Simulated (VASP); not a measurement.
# Electronic-structure run of Ni

- system: Ni (Fm-3m, 1 atom in the cell)
- method: Kohn-Sham DFT of a periodic cell, PBE, VASP PAW PBE potentials, recommended, spin-polarised (VASP 6.6.1)

The structure derives from an entry of the Crystallography Open Database.

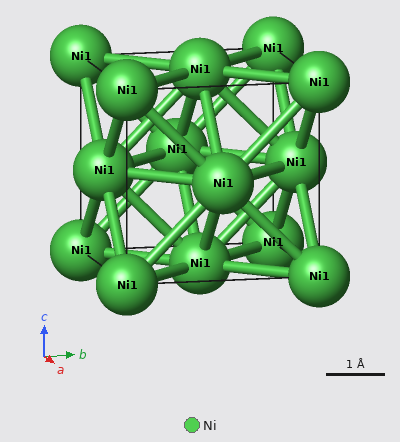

Figure 1. The structure as given in the input (ball-and-stick view of the cell 4 times as large as that of the calculation, set on its symmetry axes, seen slightly off an axis; atoms are numbered from 1 in the order of the input).

### Key numbers

| quantity | value |
| --- | --- |
| outcome | converged |
| space group (tolerance 0.01 Å) | Fm-3m (225) |
| electrons treated | 10 |
| free energy | −5.4240 eV |
| Fermi energy | 10.172 eV |
| gap on the k-point mesh | none (metallic) |
| gap on the band path | 0.00 eV |
| net moment of the cell | 0.62 μB |
| pressure | −1.71 GPa |
| largest force (length of the vector) | under 0.001 eV/Å |
| hardware | 1 thread of Intel Xeon (Granite Rapids), 64 GiB of memory available, shared host |
| wall time | 8.1 s |
| peak memory | 0.14 GiB |

### INCAR
```
ALGO     = Normal         # electronic algorithm
EDIFF    = 1E-7           # SCF threshold, eV
ENCUT    = 250            # plane-wave cutoff, eV
GGA      = PE             # functional
ISIF     = 2              # what is computed and relaxed
ISMEAR   = 0              # smearing method
ISPIN    = 2              # spin polarisation
LASPH    = T              # aspherical terms in the spheres
LCHARG   = F              # write CHGCAR
LMAXMIX  = 4              # l up to which the mixer works
LORBIT   = 11             # projections on sites
LREAL    = F              # projectors in reciprocal space
LWAVE    = F              # write WAVECAR
MAGMOM   = 0.8            # initial moments
NELM     = 150            # most SCF steps
PREC     = Accurate       # precision mode
SIGMA    = 0.1            # smearing width, eV
```

### KPOINTS
```
k-points
0
Gamma
  20 20 20
```

### KPOINTS_OPT
```
path GXWKGLUWLK,UX
10
line-mode
reciprocal
 0.0000000000  0.0000000000  0.0000000000  G
 0.5000000000  0.0000000000  0.5000000000  X

 0.5000000000  0.0000000000  0.5000000000  X
 0.5000000000  0.2500000000  0.7500000000  W

 0.5000000000  0.2500000000  0.7500000000  W
 0.3750000000  0.3750000000  0.7500000000  K

 0.3750000000  0.3750000000  0.7500000000  K
 0.0000000000  0.0000000000  0.0000000000  G

 0.0000000000  0.0000000000  0.0000000000  G
 0.5000000000  0.5000000000  0.5000000000  L

 0.5000000000  0.5000000000  0.5000000000  L
 0.6250000000  0.2500000000  0.6250000000  U

 0.6250000000  0.2500000000  0.6250000000  U
 0.5000000000  0.2500000000  0.7500000000  W

 0.5000000000  0.2500000000  0.7500000000  W
 0.5000000000  0.5000000000  0.5000000000  L

 0.5000000000  0.5000000000  0.5000000000  L
 0.3750000000  0.3750000000  0.7500000000  K

 0.6250000000  0.2500000000  0.6250000000  U
 0.5000000000  0.0000000000  0.5000000000  X
```

### POSCAR
```
Ni                                      
1.0
   -0.0000000000      1.7253183889      1.7253183889
    1.7253183889     -0.0000000000      1.7253183889
    1.7253183889      1.7253183889      0.0000000000
  Ni            
     1
Direct
     0.0000000000000000    0.0000000000000000    0.0000000000000000
```

Launch command:
```bash
mpirun -np 1 vasp_std > vasp.out
```

### OSZICAR
```
N       E                     dE             d eps       ncg     rms          rms(c)
DAV:   1     0.911729798659E+01    0.91173E+01   -0.31539E+03 10117   0.777E+02
DAV:   2    -0.635217457641E+01   -0.15469E+02   -0.14765E+02  9386   0.113E+02
DAV:   3    -0.647903468231E+01   -0.12686E+00   -0.12669E+00 10534   0.121E+01
DAV:   4    -0.647967227913E+01   -0.63760E-03   -0.63757E-03  9969   0.784E-01
DAV:   5    -0.647968130960E+01   -0.90305E-05   -0.90316E-05 10144   0.806E-02    0.104E+01
DAV:   6    -0.568761671878E+01    0.79206E+00   -0.15109E+01  9633   0.547E+01    0.486E+00
DAV:   7    -0.544193676010E+01    0.24568E+00   -0.20889E+00  9678   0.191E+01    0.198E+00
DAV:   8    -0.542613080995E+01    0.15806E-01   -0.18818E-02 12288   0.138E+00    0.879E-01
DAV:   9    -0.542431900997E+01    0.18118E-02   -0.12310E-03 12885   0.294E-01    0.241E-01
DAV:  10    -0.542401739276E+01    0.30162E-03   -0.18828E-04 12325   0.986E-02    0.532E-02
DAV:  11    -0.542399277300E+01    0.24620E-04   -0.42630E-05 11443   0.595E-02    0.263E-02
DAV:  12    -0.542399289539E+01   -0.12239E-06   -0.87139E-07 10571   0.916E-03    0.478E-03
DAV:  13    -0.542399298887E+01   -0.93485E-07   -0.20154E-07  7766   0.462E-03
   1 F= -.54239930E+01 E0= -.54198880E+01  d E =-.820996E-02  mag=     0.6164
       N       E                     dE             ncg
DAV:   1     0.105203117164E+05   -0.24947E+05     3841
DAV:   2     0.890642874316E+04   -0.16139E+04     3666
DAV:   3     0.889361616138E+04   -0.12813E+02     4277
DAV:   4     0.889355041679E+04   -0.65745E-01     3898
DAV:   5     0.889354922352E+04   -0.11933E-02     4329
DAV:   6     0.889354919775E+04   -0.25766E-04     3944
DAV:   7     0.889354919712E+04   -0.63584E-06     3364
DAV:   8     0.889354919709E+04   -0.28929E-07     2300
```

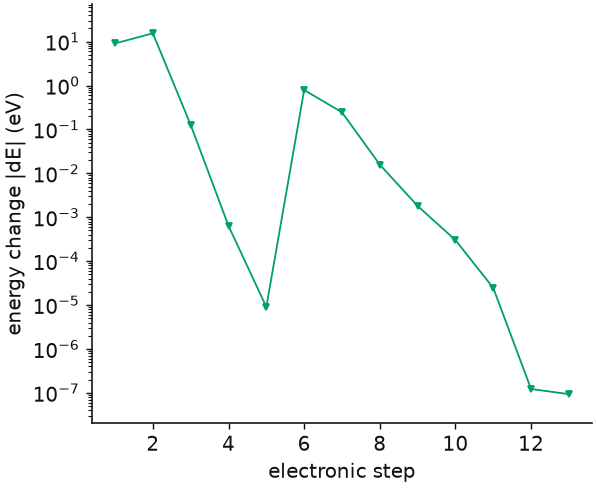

Figure 2. Convergence of the self-consistent field: energy change |dE| against the electronic step. It takes 13 electronic steps. The density is held fixed in the first few steps, and dE rises again when its update begins.

### Parts of OUTCAR
```
EDIFF = 1E-7
   ENCUT = 250
   GGA = PE
   ISIF = 2
   ISMEAR = 0
   ISPIN = 2
   LASPH = T
   LORBIT = 11
   LREAL = F
   NELM = 150
   PREC = Accurate

 ion  position               nearest neighbor table
   1  0.000  0.000  0.000-

  LATTYP: Found a face centered cubic cell.
 ALAT       =     3.4506367778

  Lattice vectors:

 A1 = (   0.0000000000,   1.7253183889,   1.7253183889)
 A2 = (   1.7253183889,   0.0000000000,   1.7253183889)
 A3 = (   1.7253183889,   1.7253183889,   0.0000000000)

Analysis of symmetry for initial positions (statically):
=====================================================================
 Subroutine PRICEL returns:
 Original cell was already a primitive cell.

 Routine SETGRP: Setting up the symmetry group for a
 face centered cubic supercell.

 Subroutine GETGRP returns: Found 48 space group operations
 (whereof 48 operations were pure point group operations)
 out of a pool of 48 trial point group operations.

The static configuration has the point symmetry O_h .

Analysis of symmetry for dynamics (positions and initial velocities):
=====================================================================
 Subroutine PRICEL returns:
 Original cell was already a primitive cell.

 Routine SETGRP: Setting up the symmetry group for a
 face centered cubic supercell.

 Subroutine GETGRP returns: Found 48 space group operations
 (whereof 48 operations were pure point group operations)
 out of a pool of 48 trial point group operations.

The dynamic configuration has the point symmetry O_h .

Analysis of structural, dynamic, and magnetic symmetry:
=====================================================================
 Subroutine PRICEL returns:
 Original cell was already a primitive cell.

 Routine SETGRP: Setting up the symmetry group for a
 face centered cubic supercell.

 Subroutine GETGRP returns: Found 48 space group operations
 (whereof 48 operations were pure point group operations)
 out of a pool of 48 trial point group operations.

The overall configuration has the point symmetry O_h .

 Subroutine INISYM returns: Found 48 space group operations
 (whereof 48 operations are pure point group operations),
 and found     1 'primitive' translations

----------------------------------------------------------------------------------------

                                     Primitive cell

  volume of cell :      10.2716

  direct lattice vectors                    reciprocal lattice vectors
     0.000000000  1.725318389  1.725318389    -0.289801583  0.289801583  0.289801583
     1.725318389  0.000000000  1.725318389     0.289801583 -0.289801583  0.289801583
     1.725318389  1.725318389  0.000000000     0.289801583  0.289801583 -0.289801583

  length of vectors
     2.439968665  2.439968665  2.439968665     0.501951066  0.501951066  0.501951066

  position of ions in fractional coordinates (direct lattice)
     0.000000000  0.000000000  0.000000000

  ion indices of the primitive-cell ions
   primitive index   ion index
                 1           1

----------------------------------------------------------------------------------------

 KPOINTS: k-points

Automatic generation of k-mesh.
 Grid dimensions read from file:
 generate k-points for:   20   20   20

 Generating k-lattice:

  Cartesian coordinates                     Fractional coordinates (reciprocal lattice)
    -0.014490079  0.014490079  0.014490079     0.050000000  0.000000000  0.000000000
     0.014490079 -0.014490079  0.014490079     0.000000000  0.050000000  0.000000000
     0.014490079  0.014490079 -0.014490079     0.000000000  0.000000000  0.050000000

  Length of vectors
     0.025097553  0.025097553  0.025097553

  Shift w.r.t. Gamma in fractional coordinates (k-lattice)
     0.000000000  0.000000000  0.000000000

 Subroutine IBZKPT returns following result:
 ===========================================

 Found    256 irreducible k-points:

 Following reciprocal coordinates:
            Coordinates               Weight
  0.000000  0.000000  0.000000      1.000000
  0.050000  0.000000  0.000000      8.000000
  0.100000  0.000000  0.000000      8.000000
  0.150000  0.000000  0.000000      8.000000
  0.200000  0.000000  0.000000      8.000000
  0.250000  0.000000  0.000000      8.000000
  0.300000  0.000000  0.000000      8.000000
  0.350000  0.000000  0.000000      8.000000
  0.400000  0.000000  0.000000      8.000000
  0.450000  0.000000  0.000000      8.000000
  0.500000  0.000000  0.000000      4.000000
  0.050000  0.050000  0.000000      6.000000
  0.100000  0.050000  0.000000     24.000000
  0.150000  0.050000  0.000000     24.000000
  0.200000  0.050000  0.000000     24.000000
  0.250000  0.050000  0.000000     24.000000
  0.300000  0.050000  0.000000     24.000000
  0.350000  0.050000  0.000000     24.000000
  0.400000  0.050000  0.000000     24.000000
  0.450000  0.050000  0.000000     24.000000
  0.500000  0.050000  0.000000     24.000000
 -0.450000  0.050000  0.000000     24.000000
 -0.400000  0.050000  0.000000     24.000000
 -0.350000  0.050000  0.000000     24.000000
 [... further k-points ...]
   k-points           NKPTS =    256   k-points in BZ     NKDIM =    256   number of bands    NBANDS=      9
   number of dos      NEDOS =    301   number of ions     NIONS =      1
   total plane-waves  NPLWV =   2744
   dimension x,y,z NGX =    14 NGY =   14 NGZ =   14
   dimension x,y,z NGXF=    28 NGYF=   28 NGZF=   28
   ions per type =               1
   NGX,Y,Z   is equivalent  to a cutoff of   9.54,  9.54,  9.54 a.u.
   NGXF,Y,Z  is equivalent  to a cutoff of  19.08, 19.08, 19.08 a.u.
 SYSTEM =  unknown system
   PREC   = accura    normal or accurate (medium, high low for compatibility)
   ISTART =      0    job   : 0-new  1-cont  2-samecut
   ICHARG =      2    charge: 1-file 2-atom 10-const
   ISPIN  =      2    spin polarized calculation?
   LNONCOLLINEAR =      F non collinear calculations
   LSORBIT =      F    spin-orbit coupling
   LASPH  =      T    aspherical Exc in radial PAW
   ENCUT  =  250.0 eV  18.37 Ry    4.29 a.u.   3.15  3.15  3.15*2*pi/ulx,y,z
   NELM   =    150;   NELMIN=  2; NELMDL= -5     # of ELM steps
   EDIFF  = 0.1E-06   stopping-criterion for ELM
   LREAL  =      F    real-space projection
   EDIFFG = 0.1E-05   stopping-criterion for IOM
   NSW    =      0    number of steps for IOM
   IBRION =     -1    ionic relax: 0-MD 1-quasi-New 2-CG
   NFREE  =      0    steps in history (QN), initial steepest desc. (CG)
   ISIF   =      2    stress and relaxation
   ISYM   =      2    0-nonsym 1-usesym 2-fastsym
   POTIM  = 0.5000    time-step for ionic-motion
   TEBEG  =    0.0;   TEEND  =   0.0 temperature during run
   PSTRESS=    0.0 pullay stress
   NELECT =      10.0000    total number of electrons
   NUPDOWN=      -1.0000    fix difference up-down
   EMIN   =  10.00;   EMAX   =-10.00  energy-range for DOS
   EFERMI =   0.00;   METHOD = LEGACY
   ISMEAR =     0;   SIGMA  =   0.10  broadening in eV -4-tet -1-fermi 0-gaus
   EFERMI_NEDOS =   21; number of points for ismear=-14 and -15
   IALGO  =     38    algorithm
   IMIX   =      4    mixing-type and parameters
     AMIX     =   0.40;   BMIX     =  1.00
     AMIX_MAG =   1.60;   BMIX_MAG =  1.00
  volume/ion in A,a.u.               =      10.27        69.32
  Fermi-wavevector in a.u.,A,eV,Ry     =   1.622541  3.066157 35.819216  2.632638
  Thomas-Fermi vector in A             =   2.716137
   LORBIT       =     11    0 simple, 1 ext, 2 COOP (PROOUT), +10 PAW based schemes
   GGA     = PE    functional components
   LHFCALC =     F    Hartree Fock is set to
   AEXX    =    0.0000 exact exchange contribution
   IVDW    =     0    specifies the selected vdW correction
   LEPSILON=     F    determine dielectric tensor
   LRPA    =     F    only Hartree local field effects (RPA)
 spin polarized calculation
 Gauss-broadening in eV      SIGMA  =   0.10
  energy-cutoff  :      250.00
  volume of cell :       10.27
 maximum number of plane-waves:       100
 NGX is ok and might be reduce to    14
   NGX =  7   NGY =  7   NGZ =  7

 number of electron      10.0000000 magnetization       0.8000000

 number of electron       9.9999956 magnetization       0.6162201

 Free energy of the ion-electron system (eV)
  ---------------------------------------------------
  ext. energy  EPLUGINS =         0.00000000
  ---------------------------------------------------
  free energy    TOTEN  =        -5.42399299 eV

  energy without entropy =       -5.41578303  energy(sigma->0) =       -5.41988801

 E-fermi :  10.1719     XC(G=0): -13.5941

 val. band max:       10.1717821868   @ k =   0.4500   0.1500   0.0500
 cond. band min:      10.1725280467   @ k =  -0.4000   0.2500   0.0000
 fundamental gap:      0.0007458598
 Fermi energy:        10.1718971605

 spin component 1

 k-point     1 :       0.0000    0.0000    0.0000
  band No.  band energies     occupation
      1       0.7954      1.00000
      2       7.6054      1.00000
      3       7.6054      1.00000
      4       7.6054      1.00000
      5       8.8952      1.00000
      6       8.8952      1.00000
      7      34.4691      0.00000
      8      38.7672      0.00000
      9      38.7673      0.00000

 k-point     2 :       0.0500    0.0000    0.0000
  band No.  band energies     occupation
      1       0.8977      1.00000
      2       7.5716      1.00000
      3       7.6236      1.00000
      4       7.6236      1.00000
      5       8.8695      1.00000
      6       8.8695      1.00000
      7      34.2221      0.00000
      8      37.3799      0.00000
      9      38.5604      0.00000

 k-point     3 :       0.1000    0.0000    0.0000
  band No.  band energies     occupation
      1       1.2008      1.00000
      2       7.4955      1.00000
      3       7.6877      1.00000
      4       7.6877      1.00000
      5       8.8340      1.00000
      6       8.8340      1.00000
      7      32.9458      0.00000
      8      35.9549      0.00000
      9      38.1001      0.00000

 k-point     4 :       0.1500    0.0000    0.0000
  band No.  band energies     occupation
      1       1.6921      1.00000
      2       7.3870      1.00000
      3       7.7674      1.00000
      4       7.7674      1.00000
      5       8.8148      1.00000
      6       8.8148      1.00000
      7      30.5330      0.00000
      8      35.4475      0.00000
      9      37.5827      0.00000

 k-point     5 :       0.2000    0.0000    0.0000
  band No.  band energies     occupation
      1       2.3451      1.00000
      2       7.2869      1.00000
      3       7.8283      1.00000
      4       7.8283      1.00000
      5       8.8401      1.00000
      6       8.8401      1.00000
      7      27.8851      0.00000
      8      35.0817      0.00000
      9      37.1130      0.00000

 [... the levels of 18 k-points are left out ...]

 k-point    24 :      -0.3500    0.0500    0.0000
  band No.  band energies     occupation
      1       4.7114      1.00000
      2       7.6859      1.00000
      3       7.7391      1.00000
      4       7.8769      1.00000
      5       9.2308      1.00000
      6       9.6098      1.00000
      7      19.8360      0.00000
      8      32.5899      0.00000
      9      35.1284      0.00000

 [... further k-points ...]

 spin component 2

 k-point     1 :       0.0000    0.0000    0.0000
  band No.  band energies     occupation
      1       0.7645      1.00000
      2       8.3429      1.00000
      3       8.3429      1.00000
      4       8.3429      1.00000
      5       9.4711      1.00000
      6       9.4711      1.00000
      7      34.3139      0.00000
      8      38.7448      0.00000
      9      38.7449      0.00000

 k-point     2 :       0.0500    0.0000    0.0000
  band No.  band energies     occupation
      1       0.8669      1.00000
      2       8.3062      1.00000
      3       8.3626      1.00000
      4       8.3626      1.00000
      5       9.4457      1.00000
      6       9.4457      1.00000
      7      34.0925      0.00000
      8      37.3688      0.00000
      9      38.5539      0.00000

 k-point     3 :       0.1000    0.0000    0.0000
  band No.  band energies     occupation
      1       1.1706      1.00000
      2       8.2193      1.00000
      3       8.4277      1.00000
      4       8.4277      1.00000
      5       9.4108      1.00000
      6       9.4108      1.00000
      7      32.9228      0.00000
      8      35.8782      0.00000
      9      38.1233      0.00000

 k-point     4 :       0.1500    0.0000    0.0000
  band No.  band energies     occupation
      1       1.6642      1.00000
      2       8.0930      1.00000
      3       8.5030      1.00000
      4       8.5030      1.00000
      5       9.3984      1.00000
      6       9.3984      1.00000
      7      30.5901      0.00000
      8      35.3330      0.00000
      9      37.6324      0.00000

 k-point     5 :       0.2000    0.0000    0.0000
  band No.  band energies     occupation
      1       2.3246      1.00000
      2       7.9644      1.00000
      3       8.5436      1.00000
      4       8.5436      1.00000
      5       9.4471      1.00000
      6       9.4471      1.00000
      7      27.9873      0.00000
      8      34.9625      0.00000
      9      37.1828      0.00000

 [... the levels of 18 k-points are left out ...]

 k-point    24 :      -0.3500    0.0500    0.0000
  band No.  band energies     occupation
      1       4.9337      1.00000
      2       8.2158      1.00000
      3       8.3210      1.00000
      4       8.3586      1.00000
      5       9.9489      0.99919
      6      10.2917      0.04515
      7      20.0826      0.00000
      8      32.5421      0.00000
      9      35.1486      0.00000

 [... further k-points ...]

------------------------ aborting loop because EDIFF is reached ----------------------------------------

  FORCE on cell =-STRESS in cart. coord.  units (eV):
  Direction    XX          YY          ZZ          XY          YZ          ZX
  --------------------------------------------------------------------------------------
  -------------------------------------------------------------------------------------
  Total       -0.1096876     -0.1096876     -0.1096876      0.0000000     -0.0000000      0.0000000
  in kB      -17.1092213    -17.1092213    -17.1092213      0.0000000     -0.0000000      0.0000000
  external PRESSURE =     -17.1092213 kB  Pullay stress =       0.0000000 kB

 VOLUME and BASIS-vectors are now :
 -----------------------------------------------------------------------------
  energy-cutoff  :      250.00
  volume of cell :       10.27
      direct lattice vectors                 reciprocal lattice vectors
     0.000000000  1.725318389  1.725318389    -0.289801583  0.289801583  0.289801583
     1.725318389  0.000000000  1.725318389     0.289801583 -0.289801583  0.289801583
     1.725318389  1.725318389  0.000000000     0.289801583  0.289801583 -0.289801583

 POSITION                                       TOTAL-FORCE (eV/Angst)
 -----------------------------------------------------------------------------------
      0.00000      0.00000      0.00000        -0.000000     -0.000000     -0.000000
 -----------------------------------------------------------------------------------
    total drift:                               -0.000000     -0.000000     -0.000000

  FREE ENERGIE OF THE ION-ELECTRON SYSTEM (eV)
  ---------------------------------------------------
  free  energy   TOTEN  =        -5.4239929889 eV

  energy  without entropy=       -5.4157830299  energy(sigma->0) =       -5.41988801

 total charge

# of ion       s       p       d       tot
------------------------------------------
    1        0.522   0.547   8.369   9.437

 magnetization (x)

# of ion       s       p       d       tot
------------------------------------------
    1       -0.006  -0.026   0.657   0.625
```

### CONTCAR
```
Ni
   1.00000000000000
     0.0000000000000000    1.7253183889000001    1.7253183889000001
     1.7253183889000001    0.0000000000000000    1.7253183889000001
     1.7253183889000001    1.7253183889000001    0.0000000000000000
  Ni
     1
Direct
     0.0000000000000000    0.0000000000000000    0.0000000000000000

  0.00000000E+00  0.00000000E+00  0.00000000E+00
```

Refining the calculation:

A setting needs another look in the VASP run above. ENCUT = 250 eV lies below the default cutoff (ENMAX) of the Ni potential. An incomplete basis shows most in the stress, where it acts as a false pressure (Pulay stress), and so also in a relaxed cell. The usual choice for stresses is about 1.3 times the largest ENMAX.

So the calculation was run again with this line in the INCAR, all else as before:

```
ENCUT = 360
```

|  | first run | second run |
| --- | --- | --- |
| pressure (GPa) | -1.71 | 12.56 |
| size of the cell's net moment (μB) | 0.62 | 0.62 |

With the change the pressure rises by 14.27 GPa. As far as this setting goes, the second run's values are the better ones. The other settings and the input cell are as before, and weren't tested.

Both runs used VASP 6.6.1, the later one in a build with local bug fixes that don't change this comparison. The second took 16 s on one core of an Intel Xeon 6975P-C, on a shared host.
